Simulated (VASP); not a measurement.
# Fe (Iron-alpha): accuracy against cost in the SCF threshold and SCF solver, part 3 of 3

Aim: find what the SCF threshold and SCF solver change for Fe (Iron-alpha), and what they cost. The series runs use r2SCAN. The start is a cell from a database of measured crystal structures.

VASP 6.6.1; r2SCAN, spin-polarised from a ferromagnetic start (one magnetic atom a cell); plane waves and PAW (Fe).

Still holding for the runs below: The cell holds one magnetic atom, so no antiferromagnetic order fits into it. The k-mesh is coarse for a metal.

So far. Step 13 (SCF solver: ALGO = Damped): Against the first of the series the energy stays within 0.01 meV an atom; the pressure moves by -0.07 GPa, after 28 cycles in 28 s. Step 14 (SCF solver: AMIX = 0.1, BMIX = 0.01): Against the first of the series the energy stays within 0.01 meV an atom; the pressure moves by -0.03 GPa, after 22 cycles in 21 s.

### Step 15. SCF solver: AMIX = 0.8

INCAR reads:

```
SYSTEM = Fe
PREC = Accurate
ENCUT = 400
EDIFF = 1E-06
NELM = 100
ISMEAR = -1
SIGMA = 0.05
LREAL = .FALSE.
ALGO = Normal
METAGGA = R2SCAN
LASPH = .TRUE.
NBANDS = 10
ISPIN = 2
MAGMOM = 3
LMAXMIX = 4
LORBIT = 11
LWAVE = .FALSE.
LCHARG = .FALSE.
KPAR = 2
ISIF = 2
AMIX = 0.8
```

POSCAR reads:

```
Fe
1.0
   -1.4332500000      1.4332500000      1.4332500000
    1.4332500000     -1.4332500000      1.4332500000
    1.4332500000      1.4332500000     -1.4332500000
Fe
1
Direct
    0.0000000000      0.0000000000      0.0000000000
```

KPOINTS reads:

```
Automatic mesh
0
Gamma
9 9 9
0 0 0
```

PAW data sets: Fe (PBE family, release 64).

Launch:

```sh
$ mpirun -np 2 vasp_std
```

Log:

```text
[... set-up lines as in an earlier step ...]
 entering main loop
       N       E                     dE             d eps       ncg     rms          rms(c)
[... 5 cycles as in an earlier step ...]
DAV:   6    -0.163102069229E+02   -0.86872E+00   -0.47262E+01  1536   0.100E+02    0.183E+01
DAV:   7    -0.142987952353E+02    0.20114E+01   -0.13413E+01  1522   0.470E+01    0.813E+00
DAV:   8    -0.143557984834E+02   -0.57003E-01   -0.20390E-01  1486   0.578E+00    0.171E+00
DAV:   9    -0.143513959158E+02    0.44026E-02   -0.36686E-02  1450   0.207E+00    0.675E-01
[...]
DAV:  21    -0.143625413364E+02    0.22250E-05   -0.34882E-09   706   0.102E-03    0.134E-04
DAV:  22    -0.143625433841E+02   -0.20477E-05   -0.15610E-09   706   0.604E-04    0.521E-05
DAV:  23    -0.143625427133E+02    0.67080E-06   -0.19202E-10   706   0.182E-04
   1 F= -.14362543E+02 E0= -.14360070E+02  d E =-.494452E-02  mag=     2.5700
```

It took 35 s on 2 MPI ranks of Intel Xeon Platinum 8488C (Sapphire Rapids), shared host; peak memory 0.24 GiB; 68 s of CPU time.

From OUTCAR (step 15):

```text
  Total       -0.2446209     -0.2446209     -0.2446209      0.0000000     -0.0000000      0.0000000
  in kB      -33.2796115    -33.2796115    -33.2796115      0.0000000     -0.0000000      0.0000000
  external PRESSURE =     -33.2796115 kB  Pullay stress =       0.0000000 kB

  FREE ENERGIE OF THE ION-ELECTRON SYSTEM (eV)
  ---------------------------------------------------
  free  energy   TOTEN  =       -14.3625427133 eV

  energy  without entropy=      -14.3575981889  energy(sigma->0) =      -14.36007045

[... 4 parts as in an earlier step ...]

[... 1 further part left out ...]
[key lines of the parts left out:]
E-fermi :   5.4979
```

Against the first of the series the energy stays within 0.01 meV an atom; the pressure moves by -0.06 GPa, after 23 cycles in 35 s.

### Step 16. SCF solver: IMIX = 1, AMIX = 0.2

Edit INCAR of step 15 so:

```diff
@@ -20,2 +20,3 @@
 ISIF = 2
-AMIX = 0.8
+IMIX = 1
+AMIX = 0.2
```

POSCAR is that of step 15.

KPOINTS is that of step 15.

Launch:

```sh
$ mpirun -np 2 vasp_std
```

Log:

```text
[... set-up lines as in an earlier step ...]
 entering main loop
       N       E                     dE             d eps       ncg     rms          rms(c)
[... 5 cycles as in an earlier step ...]
DAV:   6    -0.141266740688E+02    0.13148E+01   -0.52699E+00  1480   0.343E+01    0.610E+00
DAV:   7    -0.142880260808E+02   -0.16135E+00   -0.34083E-01  1558   0.715E+00    0.505E+00
DAV:   8    -0.143375960952E+02   -0.49570E-01   -0.11791E-01  1514   0.376E+00    0.420E+00
DAV:   9    -0.143567848559E+02   -0.19189E-01   -0.38508E-02  1576   0.199E+00    0.350E+00
[...]
DAV:  22    -0.143625375168E+02    0.63007E-05   -0.75500E-06  1456   0.206E-02    0.212E-01
DAV:  23    -0.143625350418E+02    0.24751E-05   -0.50626E-06  1434   0.168E-02    0.169E-01
DAV:  24    -0.143625346144E+02    0.42739E-06   -0.33989E-06  1370   0.137E-02
   1 F= -.14362535E+02 E0= -.14360057E+02  d E =-.495433E-02  mag=     2.5707
```

Run time: 42 s. Hardware: 2 MPI ranks; peak memory 0.21 GiB; 82 s of CPU time.

OUTCAR, selected parts (step 16):

```text
  Total       -0.1407103     -0.1407103     -0.1407103      0.0000000     -0.0000000     -0.0000000
  in kB      -19.1430276    -19.1430276    -19.1430276      0.0000000     -0.0000000     -0.0000000
  external PRESSURE =     -19.1430276 kB  Pullay stress =       0.0000000 kB

  FREE ENERGIE OF THE ION-ELECTRON SYSTEM (eV)
  ---------------------------------------------------
  free  energy   TOTEN  =       -14.3625346144 eV

  energy  without entropy=      -14.3575802875  energy(sigma->0) =      -14.36005745

 magnetization (x)
# of ion       s       p       d       tot
------------------------------------------
    1       -0.016  -0.120   2.778   2.642

[... 3 parts as in an earlier step ...]

[... 1 further part left out ...]
[key lines of the parts left out:]
E-fermi :   5.4982
```

Against the first of the series the energy moves by +0.01 meV an atom and the pressure by +1.35 GPa, after 24 cycles in 42 s.

### Step 17. The SCF solver series as a table

This step: convergence of r2SCAN results with the solver; plane waves and PAW (VASP 6.6.1).

Derived from the runs above.

Differences are taken from the run with ALGO = Normal. Results of the series, by row:

```
                setting     status  energy less the reference (meV/atom)  pressure (GPa)  moment (μB)  SCF cycles  wall time (s)
          ALGO = Normal  converged                                     0          -3.268         2.57          15           17.4
            ALGO = Fast  converged                              -8.00e-5           -3.32         2.57          18           16.8
        ALGO = VeryFast  converged                               5.00e-5          -3.202         2.57          22             26
             ALGO = All  converged                               5.70e-4          -3.288         2.57          19             54
          ALGO = Damped  converged                               0.00221          -3.337         2.57          28             28
AMIX = 0.1, BMIX = 0.01  converged                               1.50e-4            -3.3         2.57          22             21
             AMIX = 0.8  converged                               1.30e-4          -3.328         2.57          23             35
   IMIX = 1, AMIX = 0.2  converged                               0.01313          -1.914        2.571          24             42
```

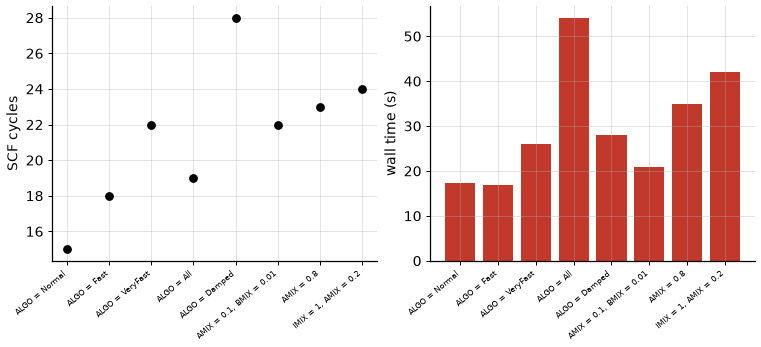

The SCF cycles and the wall time by setting.

### Step 18. Summary of results

* SCF threshold from which the energy stays within 10 meV/atom of the reference: EDIFF = 0.01
* SCF threshold from which the energy stays within 1 meV/atom of the reference: EDIFF = 0.001
* SCF threshold from which the pressure stays within 0.2 GPa of the reference: EDIFF = 1E-04
* spread of the pressure over the SCF threshold: 7.16 GPa
* spread of the energy over the SCF threshold: 3.07 meV/atom
* fewest SCF cycles: ALGO = Normal (15)
* most SCF cycles among converged runs: ALGO = Damped (28)
* spread of the pressure over the SCF solver: 1.42 GPa
* spread of the energy over the SCF solver: 0.0132 meV/atom

What this shows: From EDIFF = 0.001 on, the energy stays within 1 meV an atom of the reference, at 42 % of its time. The pressure holds within 0.2 GPa from EDIFF = 1E-04 on. The loosest stop saves 13 of 22 cycles and costs +3.1 meV an atom, +6.18 GPa. All SCF solvers that converged agree within 0.05 meV an atom. No setting beats the 17 s of ALGO = Normal by a fifth or more; the slowest converged run is ALGO = All, at 54 s. On a shared host such times are rough. Yet the pressure of IMIX = 1, AMIX = 0.2 is +1.35 GPa off: EDIFF tests the energy, which is second order in the error of the density, while the stress is first order. Forces vanish by symmetry in this cell, so the series can't test them.

### Correction: the electronic cycle stopped too early

The electronic cycle of the single point in step 16 ended like this:

```text
DAV:  22    -0.143625375168E+02    0.63007E-05   -0.75500E-06  1456   0.206E-02    0.212E-01
DAV:  23    -0.143625350418E+02    0.24751E-05   -0.50626E-06  1434   0.168E-02    0.169E-01
DAV:  24    -0.143625346144E+02    0.42739E-06   -0.33989E-06  1370   0.137E-02
```

It met EDIFF = 1e-06 eV while the density's residual, rms(c) in the last column, was still 0.017. EDIFF only tests the change in energy from one step to the next, and that can pause while the density is still moving.

The rerun has a tighter EDIFF. Changes to INCAR:

```diff
-EDIFF = 1E-06
+EDIFF = 1E-09
-NELM = 100
+NELM = 300
```

Started by `mpirun -np 2 vasp_std`, it ends with:

```text
DAV:  53    -0.143625428108E+02   -0.14002E-08   -0.59571E-11   724   0.463E-05    0.207E-04
DAV:  54    -0.143625428124E+02   -0.15489E-08   -0.40822E-11   720   0.377E-05    0.166E-04
DAV:  55    -0.143625428122E+02    0.19429E-09   -0.27833E-11   724   0.319E-05
   1 F= -.14362543E+02 E0= -.14360071E+02  d E =-.494455E-02  mag=     2.5700
```

The runs of the test:

| run | EDIFF (eV) | last rms(c) | energy (eV) | pressure (GPa) | moment of the cell (μB) | largest atomic moment (μB) | wall time |
| --- | --- | --- | --- | --- | --- | --- | --- |
| first run | 1e-06 | 1.7e-02 | -14.3601 | -1.91 | 2.571 | 2.642 | 42 s |
| the same again | 1e-06 | 1.7e-02 | -14.3601 | -1.91 | 2.571 | 2.642 | 32 s |
| test | 1e-08 | 9.6e-05 | -14.3601 | -3.32 | 2.570 | 2.641 | 71 s |
| rerun | 1e-09 | 1.7e-05 | -14.3601 | -3.33 | 2.570 | 2.641 | 78 s |

The last two rows agree within 0.0001 eV, 0.01 GPa and 0.001 μB, so these results are converged in this setting to about that. The first run was on 2 MPI ranks of Intel Xeon Platinum 8488C (Sapphire Rapids), shared host. The new runs used another build of VASP 6.6.1, on 2 MPI ranks of AMD EPYC (Zen 4) in a virtual machine, shared host.

These results rest on several runs, and are worked out again with the rerun of each one that had the fault:

| result | first | from the reruns | change |
| --- | --- | --- | --- |
| energy less the reference, IMIX = 1, AMIX = 0.2 (meV/atom) | 0.0 | 0.0 | 0.0 |

The pressure goes from -1.91 to -3.33 GPa. These values supersede the first ones. Other numbers and conclusions above still rest on the first settings, and may be off too.

[Lines on the potential files, build, host, timing and source positions are cut from VASP's logs without a mark.]

[Logs are printed without paths, hosts, clocks, repeated set-up lines and the standing remarks that a program may print on its own settings, such as how far it seeks lower states.]

[Hosts, paths, dates, database ids (printed as entryN), source tags and the programs' standing remarks are cut or masked in the printed files.]
